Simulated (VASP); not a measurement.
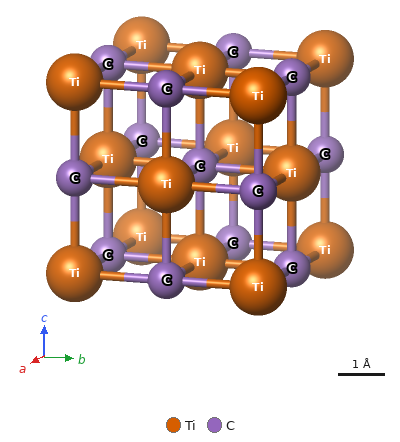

*The structure (ball-and-stick view of the cell 4 times as large as that of the calculation, set on its symmetry axes, seen slightly off an axis).*

Near neighbours in the crystal (not all of them lie inside the picture): Ti has 6 C at 2.16 Å; C has 6 Ti at 2.16 Å.

Single-point calculation of TiC

TiC (Fm-3m, 2 atoms in the cell), computed with Kohn-Sham DFT of a periodic cell, LDA, VASP PAW LDA potentials, recommended, no spin polarisation (VASP 6.6.1).

The structure derives from an entry of the Crystallography Open Database.

INCAR:
```
SYSTEM = TiC
PREC = Accurate
ENCUT = 300
EDIFF = 1E-6
ISMEAR = -1
SIGMA = 0.05
LREAL = .FALSE.
LASPH = .TRUE.
NELM = 100
ALGO = Normal
ISIF = 2
LWAVE = .FALSE.
LCHARG = .FALSE.
NBANDS = 15
KPAR = 4
```

KPOINTS:
```
regular mesh
0
G
  5 5 5
  0 0 0
```

POSCAR:
```
TiC
1.0
    0.0000000000      2.1593000000      2.1593000000
    2.1593000000      0.0000000000      2.1593000000
    2.1593000000      2.1593000000      0.0000000000
Ti C
1 1
Direct
    0.0000000000      0.0000000000      0.0000000000
    0.5000000000      0.5000000000      0.5000000000
```

Hardware: 4 threads of Intel Xeon @ 2.50GHz (Skylake/Cascade Lake), 64 GiB of memory available, shared host.

Launched with:
```bash
cat potpaw_LDA.64/Ti_sv/POTCAR potpaw_LDA.64/C/POTCAR > POTCAR
mpirun -np 4 vasp_std > vasp.out
```

OSZICAR:
```
N       E                     dE             d eps       ncg     rms          rms(c)
DAV:   1     0.796851889028E+02    0.79685E+02   -0.56229E+03   315   0.903E+02
DAV:   2    -0.214575157695E+02   -0.10114E+03   -0.94942E+02   342   0.265E+02
DAV:   3    -0.257006054953E+02   -0.42431E+01   -0.42030E+01   356   0.577E+01
DAV:   4    -0.258112604419E+02   -0.11065E+00   -0.11062E+00   373   0.895E+00
DAV:   5    -0.258133179741E+02   -0.20575E-02   -0.20575E-02   357   0.108E+00    0.179E+01
DAV:   6    -0.212235255852E+02    0.45898E+01   -0.11312E+01   421   0.543E+01    0.699E+00
DAV:   7    -0.205626163158E+02    0.66091E+00   -0.21126E+00   357   0.198E+01    0.480E+00
DAV:   8    -0.205156922216E+02    0.46924E-01   -0.11307E-01   307   0.405E+00    0.266E+00
DAV:   9    -0.205011755242E+02    0.14517E-01   -0.55821E-02   377   0.194E+00    0.377E-01
DAV:  10    -0.205022018000E+02   -0.10263E-02   -0.35806E-03   346   0.471E-01    0.527E-01
DAV:  11    -0.205004208919E+02    0.17809E-02   -0.46442E-03   314   0.113E+00    0.158E-01
DAV:  12    -0.205003410956E+02    0.79796E-04   -0.25186E-04   370   0.147E-01    0.464E-02
DAV:  13    -0.205003239188E+02    0.17177E-04   -0.23453E-05   357   0.675E-02    0.154E-02
DAV:  14    -0.205003221565E+02    0.17623E-05   -0.44600E-06   374   0.357E-02    0.835E-03
DAV:  15    -0.205003216989E+02    0.45760E-06   -0.50625E-07   185   0.967E-03
   1 F= -.20500322E+02 E0= -.20495292E+02  d E =-.100594E-01
```

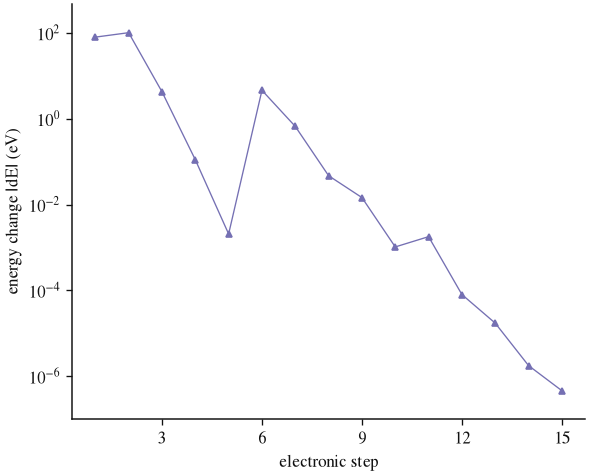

*Convergence of the self-consistent field: energy change |dE| against the electronic step.*

It takes 15 electronic steps. The density is held fixed in the first few steps, and dE rises again when its update begins.

Parts of OUTCAR:
```
SYSTEM = TiC
   PREC = Accurate
   ENCUT = 300
   EDIFF = 1E-6
   ISMEAR = -1
   LREAL = .FALSE.
   LASPH = .TRUE.
   NELM = 100
   ISIF = 2

 ion  position               nearest neighbor table
   1  0.000  0.000  0.000-   2 2.16   2 2.16   2 2.16   2 2.16   2 2.16   2 2.16
   2  0.500  0.500  0.500-   1 2.16   1 2.16   1 2.16   1 2.16   1 2.16   1 2.16

  LATTYP: Found a face centered cubic cell.
 ALAT       =     4.3186000000

  Lattice vectors:

 A1 = (   0.0000000000,   2.1593000000,   2.1593000000)
 A2 = (   2.1593000000,   0.0000000000,   2.1593000000)
 A3 = (   2.1593000000,   2.1593000000,   0.0000000000)

Analysis of symmetry for initial positions (statically):
=====================================================================
 Subroutine PRICEL returns:
 Original cell was already a primitive cell.

 Routine SETGRP: Setting up the symmetry group for a
 face centered cubic supercell.

 Subroutine GETGRP returns: Found 48 space group operations
 (whereof 48 operations were pure point group operations)
 out of a pool of 48 trial point group operations.

The static configuration has the point symmetry O_h .

Analysis of symmetry for dynamics (positions and initial velocities):
=====================================================================
 Subroutine PRICEL returns:
 Original cell was already a primitive cell.

 Routine SETGRP: Setting up the symmetry group for a
 face centered cubic supercell.

 Subroutine GETGRP returns: Found 48 space group operations
 (whereof 48 operations were pure point group operations)
 out of a pool of 48 trial point group operations.

The dynamic configuration has the point symmetry O_h .

 Subroutine INISYM returns: Found 48 space group operations
 (whereof 48 operations are pure point group operations),
 and found     1 'primitive' translations

----------------------------------------------------------------------------------------

                                     Primitive cell

  volume of cell :      20.1358

  direct lattice vectors                    reciprocal lattice vectors
     0.000000000  2.159300000  2.159300000    -0.231556523  0.231556523  0.231556523
     2.159300000  0.000000000  2.159300000     0.231556523 -0.231556523  0.231556523
     2.159300000  2.159300000  0.000000000     0.231556523  0.231556523 -0.231556523

  length of vectors
     3.053711345  3.053711345  3.053711345     0.401067663  0.401067663  0.401067663

  position of ions in fractional coordinates (direct lattice)
     0.000000000  0.000000000  0.000000000
     0.500000000  0.500000000  0.500000000

  ion indices of the primitive-cell ions
   primitive index   ion index
                 1           1
                 2           2

----------------------------------------------------------------------------------------

 KPOINTS: regular mesh

Automatic generation of k-mesh.
 Grid dimensions read from file:
 generate k-points for:    5    5    5

 Generating k-lattice:

  Cartesian coordinates                     Fractional coordinates (reciprocal lattice)
    -0.046311305  0.046311305  0.046311305     0.200000000  0.000000000  0.000000000
     0.046311305 -0.046311305  0.046311305     0.000000000  0.200000000  0.000000000
     0.046311305  0.046311305 -0.046311305     0.000000000  0.000000000  0.200000000

  Length of vectors
     0.080213533  0.080213533  0.080213533

  Shift w.r.t. Gamma in fractional coordinates (k-lattice)
     0.000000000  0.000000000  0.000000000

 Subroutine IBZKPT returns following result:
 ===========================================

 Found     10 irreducible k-points:

 Following reciprocal coordinates:
            Coordinates               Weight
  0.000000  0.000000  0.000000      1.000000
  0.200000  0.000000  0.000000      8.000000
  0.400000  0.000000  0.000000      8.000000
  0.200000  0.200000  0.000000      6.000000
  0.400000  0.200000  0.000000     24.000000
 -0.400000  0.200000  0.000000     24.000000
 -0.200000  0.200000  0.000000     12.000000
  0.400000  0.400000  0.000000      6.000000
 -0.400000  0.400000  0.000000     12.000000
 -0.400000  0.400000  0.200000     24.000000
   k-points           NKPTS =     10   k-points in BZ     NKDIM =     10   number of bands    NBANDS=     15
   number of dos      NEDOS =    301   number of ions     NIONS =      2
   total plane-waves  NPLWV =   5832
   dimension x,y,z NGX =    18 NGY =   18 NGZ =   18
   dimension x,y,z NGXF=    36 NGYF=   36 NGZF=   36
   ions per type =               1   1
   NGX,Y,Z   is equivalent  to a cutoff of   9.80,  9.80,  9.80 a.u.
   NGXF,Y,Z  is equivalent  to a cutoff of  19.60, 19.60, 19.60 a.u.
 SYSTEM =  TiC
   PREC   = accura    normal or accurate (medium, high low for compatibility)
   ISTART =      0    job   : 0-new  1-cont  2-samecut
   ICHARG =      2    charge: 1-file 2-atom 10-const
   ISPIN  =      1    spin polarized calculation?
   LNONCOLLINEAR =      F non collinear calculations
   LSORBIT =      F    spin-orbit coupling
   LASPH  =      T    aspherical Exc in radial PAW
   ENCUT  =  300.0 eV  22.05 Ry    4.70 a.u.   4.31  4.31  4.31*2*pi/ulx,y,z
   NELM   =    100;   NELMIN=  2; NELMDL= -5     # of ELM steps
   EDIFF  = 0.1E-05   stopping-criterion for ELM
   LREAL  =      F    real-space projection
   EDIFFG = 0.1E-04   stopping-criterion for IOM
   NSW    =      0    number of steps for IOM
   IBRION =     -1    ionic relax: 0-MD 1-quasi-New 2-CG
   NFREE  =      0    steps in history (QN), initial steepest desc. (CG)
   ISIF   =      2    stress and relaxation
   ISYM   =      2    0-nonsym 1-usesym 2-fastsym
   POTIM  = 0.5000    time-step for ionic-motion
   TEBEG  =    0.0;   TEEND  =   0.0 temperature during run
   PSTRESS=    0.0 pullay stress
   NELECT =      16.0000    total number of electrons
   NUPDOWN=      -1.0000    fix difference up-down
   EMIN   =  10.00;   EMAX   =-10.00  energy-range for DOS
   EFERMI =   0.00;   METHOD = LEGACY
   ISMEAR =    -1;   SIGMA  =   0.05  broadening in eV -4-tet -1-fermi 0-gaus
   EFERMI_NEDOS =   21; number of points for ismear=-14 and -15
   IALGO  =     38    algorithm
   IMIX   =      4    mixing-type and parameters
     AMIX     =   0.40;   BMIX     =  1.00
     AMIX_MAG =   1.60;   BMIX_MAG =  1.00
  volume/ion in A,a.u.               =      10.07        67.94
  Fermi-wavevector in a.u.,A,eV,Ry     =   1.516323  2.865436 31.283015  2.299237
  Thomas-Fermi vector in A             =   2.625728
   LORBIT       =      0    0 simple, 1 ext, 2 COOP (PROOUT), +10 PAW based schemes
   GGA     = CA    functional components
   LHFCALC =     F    Hartree Fock is set to
   AEXX    =    0.0000 exact exchange contribution
   IVDW    =     0    specifies the selected vdW correction
   LEPSILON=     F    determine dielectric tensor
   LRPA    =     F    only Hartree local field effects (RPA)
 non-spin polarized calculation
  energy-cutoff  :      300.00
  volume of cell :       20.14
 maximum number of plane-waves:       259
 NGX is ok and might be reduce to    18
   NGX =  9   NGY =  9   NGZ =  9

 number of electron      16.0000005 magnetization

 Free energy of the ion-electron system (eV)
  ---------------------------------------------------
  ext. energy  EPLUGINS =         0.00000000
  ---------------------------------------------------
  free energy    TOTEN  =       -20.50032170 eV

  energy without entropy =      -20.49026233  energy(sigma->0) =      -20.49529201

 E-fermi :   9.1735     XC(G=0): -13.0271

 val. band max:        9.0779863764   @ k =   0.2000   0.2000   0.0000
 cond. band min:       9.2012049775   @ k =   0.4000   0.4000   0.0000
 fundamental gap:      0.1232186011
 Fermi energy:         9.1734807108

 k-point     1 :       0.0000    0.0000    0.0000
  band No.  band energies     occupation
      1     -46.4212      2.00000
      2     -22.8500      2.00000
      3     -22.8500      2.00000
      4     -22.8499      2.00000
      5      -2.9167      2.00000
      6      10.0195      0.00000
      7      10.0195      0.00000
      8      10.0195      0.00000
      9      11.0266      0.00000
     10      11.0266      0.00000
     11      11.0266      0.00000
     12      11.1180      0.00000
     13      11.1180      0.00000
     14      20.0463      0.00000
     15      23.4437      0.00000

 k-point     2 :       0.2000    0.0000    0.0000
  band No.  band energies     occupation
      1     -46.3928      2.00000
      2     -23.0389      2.00000
      3     -22.8675      2.00000
      4     -22.8675      2.00000
      5      -2.0465      2.00000
      6       7.4821      2.00000
      7       8.1543      2.00000
      8       8.1543      2.00000
      9      10.8127      0.00000
     10      10.8127      0.00000
     11      11.9969      0.00000
     12      14.4694      0.00000
     13      14.4694      0.00000
     14      20.8710      0.00000
     15      23.5839      0.00000

 k-point     3 :       0.4000    0.0000    0.0000
  band No.  band energies     occupation
      1     -46.3463      2.00000
      2     -23.3357      2.00000
      3     -22.8956      2.00000
      4     -22.8956      2.00000
      5      -0.0196      2.00000
      6       4.2704      2.00000
      7       6.6326      2.00000
      8       6.6326      2.00000
      9      12.0514      0.00000
     10      12.0514      0.00000
     11      13.1392      0.00000
     12      17.2176      0.00000
     13      17.2176      0.00000
     14      18.4068      0.00000
     15      24.9076      0.00000

 k-point     4 :       0.2000    0.2000    0.0000
  band No.  band energies     occupation
      1     -46.3832      2.00000
      2     -23.0220      2.00000
      3     -22.9117      2.00000
      4     -22.9117      2.00000
      5      -1.8653      2.00000
      6       6.6170      2.00000
      7       9.0266      1.89935
      8       9.0266      1.89935
      9       9.0780      1.74201
     10      11.4519      0.00000
     11      12.8614      0.00000
     12      12.8614      0.00000
     13      15.0815      0.00000
     14      21.9817      0.00000
     15      23.9429      0.00000

 k-point     5 :       0.4000    0.2000    0.0000
  band No.  band energies     occupation
      1     -46.3428      2.00000
      2     -23.2364      2.00000
      3     -22.9672      2.00000
      4     -22.9488      2.00000
      5      -0.5796      2.00000
      6       5.2096      2.00000
      7       6.9203      2.00000
      8       7.7489      2.00000
      9      10.4449      0.00000
     10      12.3296      0.00000
     11      13.2179      0.00000
     12      14.6223      0.00000
     13      16.4789      0.00000
     14      21.5007      0.00000
     15      24.3135      0.00000

 k-point     6 :      -0.4000    0.2000    0.0000
  band No.  band energies     occupation
      1     -46.3273      2.00000
      2     -23.3081      2.00000
      3     -23.0347      2.00000
      4     -22.9276      2.00000
      5       0.2929      2.00000
      6       4.3618      2.00000
      7       6.3628      2.00000
      8       6.7708      2.00000
      9      12.0670      0.00000
     10      12.1515      0.00000
     11      13.2329      0.00000
     12      15.7280      0.00000
     13      16.9140      0.00000
     14      20.0259      0.00000
     15      23.5680      0.00000

 k-point     7 :      -0.2000    0.2000    0.0000
  band No.  band energies     occupation
      1     -46.3583      2.00000
      2     -23.1740      2.00000
      3     -22.9877      2.00000
      4     -22.8775      2.00000
      5      -0.9002      2.00000
      6       5.7289      2.00000
      7       6.9967      2.00000
      8       7.1618      2.00000
      9      11.0497      0.00000
     10      12.2536      0.00000
     11      13.1158      0.00000
     12      13.9827      0.00000
     13      17.0745      0.00000
     14      21.1379      0.00000
     15      22.8506      0.00000

 k-point     8 :       0.4000    0.4000    0.0000
  band No.  band energies     occupation
      1     -46.3216      2.00000
      2     -23.2782      2.00000
      3     -23.0128      2.00000
      4     -23.0128      2.00000
      5      -0.7143      2.00000
      6       5.6419      2.00000
      7       7.8600      2.00000
      8       9.2012      0.72965
      9       9.2012      0.72964
     10      12.0354      0.00000
     11      13.1231      0.00000
     12      13.1231      0.00000
     13      15.7331      0.00000
     14      21.7035      0.00000
     15      24.3813      0.00000

 k-point     9 :      -0.4000    0.4000    0.0000
  band No.  band energies     occupation
      1     -46.3119      2.00000
      2     -23.2651      2.00000
      3     -23.1129      2.00000
      4     -22.9997      2.00000
      5      -0.3018      2.00000
      6       5.9956      2.00000
      7       6.3673      2.00000
      8       8.0226      2.00000
      9      10.3877      0.00000
     10      12.6611      0.00000
     11      13.1355      0.00000
     12      14.1702      0.00000
     13      15.1467      0.00000
     14      22.2791      0.00000
     15      23.8942      0.00000

 k-point    10 :      -0.4000    0.4000    0.2000
  band No.  band energies     occupation
      1     -46.3179      2.00000
      2     -23.2348      2.00000
      3     -23.1102      2.00000
      4     -22.9947      2.00000
      5      -0.0822      2.00000
      6       5.4376      2.00000
      7       6.4850      2.00000
      8       7.0230      2.00000
      9      11.4631      0.00000
     10      12.5256      0.00000
     11      13.1587      0.00000
     12      14.2404      0.00000
     13      15.7999      0.00000
     14      22.7313      0.00000
     15      23.2525      0.00000

------------------------ aborting loop because EDIFF is reached ----------------------------------------

  FORCE on cell =-STRESS in cart. coord.  units (eV):
  Direction    XX          YY          ZZ          XY          YZ          ZX
  --------------------------------------------------------------------------------------
  -------------------------------------------------------------------------------------
  Total       -2.2889819     -2.2889819     -2.2889819     -0.0000000      0.0000000      0.0000000
  in kB     -182.1310472   -182.1310472   -182.1310472     -0.0000000      0.0000000      0.0000000
  external PRESSURE =    -182.1310472 kB  Pullay stress =       0.0000000 kB

 VOLUME and BASIS-vectors are now :
 -----------------------------------------------------------------------------
  energy-cutoff  :      300.00
  volume of cell :       20.14
      direct lattice vectors                 reciprocal lattice vectors
     0.000000000  2.159300000  2.159300000    -0.231556523  0.231556523  0.231556523
     2.159300000  0.000000000  2.159300000     0.231556523 -0.231556523  0.231556523
     2.159300000  2.159300000  0.000000000     0.231556523  0.231556523 -0.231556523

 POSITION                                       TOTAL-FORCE (eV/Angst)
 -----------------------------------------------------------------------------------
      0.00000      0.00000      0.00000         0.000000      0.000000     -0.000000
      2.15930      2.15930      2.15930         0.000000      0.000000      0.000000
 -----------------------------------------------------------------------------------
    total drift:                               -0.000000      0.000000      0.000000

  FREE ENERGIE OF THE ION-ELECTRON SYSTEM (eV)
  ---------------------------------------------------
  free  energy   TOTEN  =       -20.5003216989 eV

  energy  without entropy=      -20.4902623285  energy(sigma->0) =      -20.49529201
```

CONTCAR:
```
TiC
   1.00000000000000
     0.0000000000000000    2.1593000000000000    2.1593000000000000
     2.1593000000000000    0.0000000000000000    2.1593000000000000
     2.1593000000000000    2.1593000000000000    0.0000000000000000
  Ti              C
     1     1
Direct
     0.0000000000000000    0.0000000000000000    0.0000000000000000
     0.5000000000000000    0.5000000000000000    0.5000000000000000

  0.00000000E+00  0.00000000E+00  0.00000000E+00
  0.00000000E+00  0.00000000E+00  0.00000000E+00
```

Summary:

```json
{"quantity": "outcome", "value": "converged"}
{"quantity": "space group (tolerance 0.01 Å)", "value": "Fm-3m (225)"}
{"quantity": "electrons treated", "value": "16"}
{"quantity": "free energy", "value": "−20.5003 eV"}
{"quantity": "Fermi energy", "value": "9.173 eV"}
{"quantity": "gap on the k-point mesh", "value": "none (metallic)"}
{"quantity": "pressure", "value": "−18.21 GPa"}
{"quantity": "largest force (length of the vector)", "value": "under 0.001 eV/Å"}
{"quantity": "wall time", "value": "2.9 s (CPU time 8.6 s)"}
{"quantity": "peak memory", "value": "0.1 GiB"}
```

Remarks:

The k-point mesh may be coarse for a cell of this size, so the results may not be converged.

Refining the calculation:

A setting needs another look in the VASP run above. ENCUT = 300 eV lies below the default cutoff (ENMAX) of the C potential. An incomplete basis shows most in the stress, where it acts as a false pressure (Pulay stress), and so also in a relaxed cell. The usual choice for stresses is about 1.3 times the largest ENMAX.

So the calculation was run again with this line in the INCAR, and nothing else changed:

```
ENCUT = 520
```

|  | first run | second run |
| --- | --- | --- |
| pressure (GPa) | -18.21 | -10.06 |

With the change the pressure rises by 8.15 GPa. As far as this setting goes, the second run's values are the better ones. The other settings and the input cell are as before, and weren't tested.

Both runs used VASP 6.6.1, the later one in a build with local bug fixes that don't change this comparison. The second took 2.9 s on one core of an Intel Xeon 6975P-C, on a shared host.
